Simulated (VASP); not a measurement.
# Run report: Ge, potential calculation (part 2 of 2)

Ge (Imma, 4 atoms in the cell); Kohn-Sham DFT of a periodic cell, LDA, VASP PAW LDA potentials, recommended, no spin polarisation (VASP 6.6.1); cutoff 220 eV, 3×2×3 k-mesh, Gaussian smearing of 0.02 eV. The structure was built on a prototype by a generator; it need not be a known phase.

Geometry of the input (Å; fractional positions):
```
4.0937  0.0000  0.0000
0.0000  5.7894  0.0000
0.0000  0.0000  2.9488
Ge 1.0000  0.9593  0.0000
Ge 0.5000  0.4593  0.5000
Ge 0.0000  0.2907  0.5000
Ge 0.5000  0.7907  0.0000
```

Parts of OUTCAR, continued
```
 k-point     2 :       0.3333    0.0000    0.0000
  band No.  band energies     occupation
      1     -18.6025      2.00000
      2     -18.5901      2.00000
      3     -18.5785      2.00000
      4     -18.5144      2.00000
      5     -18.4099      2.00000
      6     -18.4063      2.00000
      7     -18.3488      2.00000
      8     -18.3402      2.00000
      9     -18.3324      2.00000
     10     -18.2857      2.00000
     11     -18.2529      2.00000
     12     -18.2497      2.00000
     13     -18.2408      2.00000
     14     -18.1887      2.00000
     15     -18.1643      2.00000
     16     -18.1434      2.00000
     17     -18.1221      2.00000
     18     -18.1055      2.00000
     19     -18.0397      2.00000
     20     -17.9957      2.00000
     21      -6.4945      2.00000
     22      -4.2243      2.00000
     23      -2.5978      2.00000
     24       0.4097      2.00000
     25       0.9220      2.00000
     26       3.0777      2.00000
     27       9.6671      0.00000
     28      10.3311      0.00000
     29      11.3646      0.00000
     30      11.6937      0.00000
     31      11.8600      0.00000
     32      13.5000      0.00000
     33      13.7706      0.00000

 k-point     3 :       0.0000    0.5000    0.0000
  band No.  band energies     occupation
      1     -18.6182      2.00000
      2     -18.6182      2.00000
      3     -18.4755      2.00000
      4     -18.4755      2.00000
      5     -18.4263      2.00000
      6     -18.4263      2.00000
      7     -18.3813      2.00000
      8     -18.3813      2.00000
      9     -18.3419      2.00000
     10     -18.3419      2.00000
     11     -18.2960      2.00000
     12     -18.2960      2.00000
     13     -18.1998      2.00000
     14     -18.1998      2.00000
     15     -18.1930      2.00000
     16     -18.1930      2.00000
     17     -18.1909      2.00000
     18     -18.1909      2.00000
     19     -18.1411      2.00000
     20     -18.1411      2.00000
     21      -6.3379      2.00000
     22      -6.3379      2.00000
     23       1.1831      2.00000
     24       1.1831      2.00000
     25       3.0230      2.00000
     26       3.0230      2.00000
     27       6.6767      2.00000
     28       6.6767      2.00000
     29       9.8617      0.00000
     30       9.8617      0.00000
     31      13.0200      0.00000
     32      13.0209      0.00000
     33      13.0444      0.00000

 k-point     4 :       0.3333    0.5000    0.0000
  band No.  band energies     occupation
      1     -18.5891      2.00000
      2     -18.5891      2.00000
      3     -18.5537      2.00000
      4     -18.5537      2.00000
      5     -18.4321      2.00000
      6     -18.4321      2.00000
      7     -18.4148      2.00000
      8     -18.4148      2.00000
      9     -18.3274      2.00000
     10     -18.3274      2.00000
     11     -18.2836      2.00000
     12     -18.2836      2.00000
     13     -18.2215      2.00000
     14     -18.2215      2.00000
     15     -18.1281      2.00000
     16     -18.1281      2.00000
     17     -18.0892      2.00000
     18     -18.0892      2.00000
     19     -18.0569      2.00000
     20     -18.0569      2.00000
     21      -5.6044      2.00000
     22      -5.6044      2.00000
     23      -1.6836      2.00000
     24      -1.6836      2.00000
     25       3.9446      2.00000
     26       3.9446      2.00000
     27       8.6253      0.00000
     28       8.6253      0.00000
     29      10.4709      0.00000
     30      10.4709      0.00000
     31      11.4059      0.00000
     32      11.4059      0.00000
     33      15.0217      0.00000

 k-point     5 :       0.0000    0.0000    0.3333
  band No.  band energies     occupation
      1     -18.5330      2.00000
      2     -18.5282      2.00000
      3     -18.4880      2.00000
      4     -18.4756      2.00000
      5     -18.4192      2.00000
      6     -18.4111      2.00000
      7     -18.4025      2.00000
      8     -18.4023      2.00000
      9     -18.3639      2.00000
     10     -18.3412      2.00000
     11     -18.2917      2.00000
     12     -18.2489      2.00000
     13     -18.1746      2.00000
     14     -18.1713      2.00000
     15     -18.1600      2.00000
     16     -18.1266      2.00000
     17     -18.1213      2.00000
     18     -18.0903      2.00000
     19     -18.0642      2.00000
     20     -18.0460      2.00000
     21      -5.5528      2.00000
     22      -2.5105      2.00000
     23      -1.0277      2.00000
     24       2.0069      2.00000
     25       3.5556      2.00000
     26       4.5355      2.00000
     27       4.7744      2.00000
     28       5.4977      2.00000
     29       6.9943      2.00000
     30       7.7242      2.00000
     31       8.9141      0.00000
     32      11.0185      0.00000
     33      11.9484      0.00000

 k-point     6 :       0.3333    0.0000    0.3333
  band No.  band energies     occupation
      1     -18.5752      2.00000
      2     -18.5685      2.00000
      3     -18.5373      2.00000
      4     -18.5291      2.00000
      5     -18.4618      2.00000
      6     -18.4559      2.00000
      7     -18.4156      2.00000
      8     -18.3604      2.00000
      9     -18.3571      2.00000
     10     -18.2955      2.00000
     11     -18.2483      2.00000
     12     -18.2215      2.00000
     13     -18.2031      2.00000
     14     -18.2030      2.00000
     15     -18.1640      2.00000
     16     -18.1451      2.00000
     17     -18.0916      2.00000
     18     -18.0563      2.00000
     19     -18.0252      2.00000
     20     -18.0201      2.00000
     21      -4.6644      2.00000
     22      -2.3427      2.00000
     23      -1.5425      2.00000
     24       1.3753      2.00000
     25       2.5876      2.00000
     26       2.8276      2.00000
     27       4.1800      2.00000
     28       4.5866      2.00000
     29       7.1668      2.00000
     30       9.2920      0.00000
     31       9.3725      0.00000
     32      11.1110      0.00000
     33      12.2322      0.00000

 k-point     7 :       0.0000    0.5000    0.3333
  band No.  band energies     occupation
      1     -18.4863      2.00000
      2     -18.4863      2.00000
      3     -18.4795      2.00000
      4     -18.4795      2.00000
      5     -18.4191      2.00000
      6     -18.4191      2.00000
      7     -18.3978      2.00000
      8     -18.3978      2.00000
      9     -18.2904      2.00000
     10     -18.2904      2.00000
     11     -18.2639      2.00000
     12     -18.2639      2.00000
     13     -18.1662      2.00000
     14     -18.1662      2.00000
     15     -18.1524      2.00000
     16     -18.1524      2.00000
     17     -18.1429      2.00000
     18     -18.1429      2.00000
     19     -18.0566      2.00000
     20     -18.0566      2.00000
     21      -4.5789      2.00000
     22      -4.5789      2.00000
     23       1.3518      2.00000
     24       1.3518      2.00000
     25       4.0420      2.00000
     26       4.0420      2.00000
     27       4.3527      2.00000
     28       4.3527      2.00000
     29       8.4311      0.00000
     30       8.4311      0.00000
     31       9.2468      0.00000
     32       9.2468      0.00000
     33      12.4733      0.00000

 k-point     8 :       0.3333    0.5000    0.3333
  band No.  band energies     occupation
      1     -18.5593      2.00000
      2     -18.5593      2.00000
      3     -18.5406      2.00000
      4     -18.5406      2.00000
      5     -18.3962      2.00000
      6     -18.3962      2.00000
      7     -18.3787      2.00000
      8     -18.3787      2.00000
      9     -18.2988      2.00000
     10     -18.2988      2.00000
     11     -18.2425      2.00000
     12     -18.2425      2.00000
     13     -18.2312      2.00000
     14     -18.2312      2.00000
     15     -18.1733      2.00000
     16     -18.1733      2.00000
     17     -18.0504      2.00000
     18     -18.0504      2.00000
     19     -18.0364      2.00000
     20     -18.0364      2.00000
     21      -3.8178      2.00000
     22      -3.8178      2.00000
     23      -0.2563      2.00000
     24      -0.2563      2.00000
     25       2.9417      2.00000
     26       2.9417      2.00000
     27       4.8954      2.00000
     28       4.8954      2.00000
     29       8.3547      0.00000
     30       8.3547      0.00000
     31      10.6486      0.00000
     32      10.6486      0.00000
     33      13.1010      0.00000

------------------------ aborting loop because EDIFF is reached ----------------------------------------

  FORCE on cell =-STRESS in cart. coord.  units (eV):
  Direction    XX          YY          ZZ          XY          YZ          ZX
  --------------------------------------------------------------------------------------
  -------------------------------------------------------------------------------------
  Total      -19.2721672    -30.0767781    -34.5143273      0.0000000      0.0000000      0.0000000
  in kB     -441.8131190   -689.5080883   -791.2385991      0.0000000      0.0000000      0.0000000
  external PRESSURE =    -640.8532688 kB  Pullay stress =       0.0000000 kB

 VOLUME and BASIS-vectors are now :
 -----------------------------------------------------------------------------
  energy-cutoff  :      220.00
  volume of cell :       69.89
      direct lattice vectors                 reciprocal lattice vectors
     4.093726474  0.000000000  0.000000000     0.244276213  0.000000000  0.000000000
     0.000000000  5.789403500  0.000000000     0.000000000  0.172729367  0.000000000
     0.000000000  0.000000000  2.948831037     0.000000000  0.000000000  0.339117429

 POSITION                                       TOTAL-FORCE (eV/Angst)
 -----------------------------------------------------------------------------------
      0.00000      5.55403      0.00000         0.000000      0.159114      0.000000
      2.04686      2.65932      1.47442         0.000000      0.159114      0.000000
      0.00000      1.68273      1.47442        -0.000000     -0.159114      0.000000
      2.04686      4.57743      0.00000        -0.000000     -0.159114      0.000000
 -----------------------------------------------------------------------------------
    total drift:                               -0.000000      0.000000      0.000000

  FREE ENERGIE OF THE ION-ELECTRON SYSTEM (eV)
  ---------------------------------------------------
  free  energy   TOTEN  =       -17.0624050115 eV

  energy  without entropy=      -17.0624050115  energy(sigma->0) =      -17.06240501
```

CONTCAR
```
Ge
   1.00000000000000
     4.0937264739000003    0.0000000000000000    0.0000000000000000
     0.0000000000000000    5.7894034999999997    0.0000000000000000
     0.0000000000000000    0.0000000000000000    2.9488310366000001
  Ge
     4
Direct
     0.0000000000000000    0.9593433336689969    0.0000000000000000
     0.5000000000000000    0.4593433336689969    0.5000000000000000
     0.0000000000000000    0.2906566663310031    0.5000000000000000
     0.5000000000000000    0.7906566663310031    0.0000000000000000

  0.00000000E+00  0.00000000E+00  0.00000000E+00
  0.00000000E+00  0.00000000E+00  0.00000000E+00
  0.00000000E+00  0.00000000E+00  0.00000000E+00
  0.00000000E+00  0.00000000E+00  0.00000000E+00
```

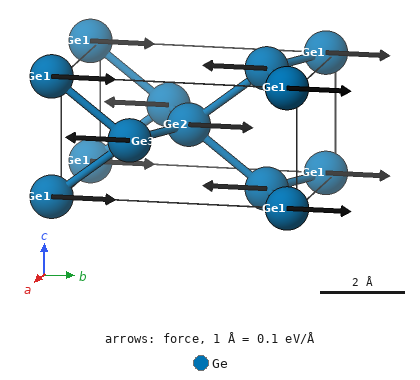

Forces on the atoms as black arrows (ball-and-stick view of the cell of the calculation, seen slightly off an axis; atoms are numbered from 1 in the order of the input). The largest act on all 4 Ge atoms (0.16 eV/Å). 

Key numbers

- outcome: converged
- space group (tolerance 0.01 Å): Imma (74)
- electrons treated: 56
- free energy: −17.0624 eV
- gap on the k-point mesh: none (metallic)
- pressure: −64.09 GPa
- largest force (length of the vector): 0.159 eV/Å
- hardware: 1 thread of AMD EPYC (Zen 3), 1656 GiB of memory available, shared host
- wall time: 6.7 s
- peak memory: 0.08 GiB

Remarks

The k-point mesh may be coarse for a cell of this size, so the results may not be converged.

Checking the settings:

There is a fault in the input of the VASP run above. ENCUT = 220 eV lies below the default cutoff (ENMAX) of the Ge_d potential. An incomplete basis shows most in the stress, where it acts as a false pressure (Pulay stress), and so also in a relaxed cell. The usual choice for stresses is about 1.3 times the largest ENMAX.

The run was repeated with this line in the INCAR, and nothing else changed:

```
ENCUT = 410
```

|  | first run | second run |
| --- | --- | --- |
| pressure (GPa) | -64.09 | 21.55 |
| largest force on an atom (eV/Å) | 0.159 | 0.045 |

With the change the pressure rises by 85.64 GPa and the largest force falls by 0.114 eV/Å. As far as this setting goes, the second run's values are the better ones. The other settings and the input cell are as before, and weren't tested.

Both runs used VASP 6.6.1, the later one in a build with local bug fixes that don't change this comparison. The second took 9.1 s on one core of an Intel Xeon 6975P-C, on a shared host.

Launch command:

```sh
cat potpaw_LDA.64/Ge_d/POTCAR > POTCAR
mpirun -np 1 vasp_std > vasp.out
```
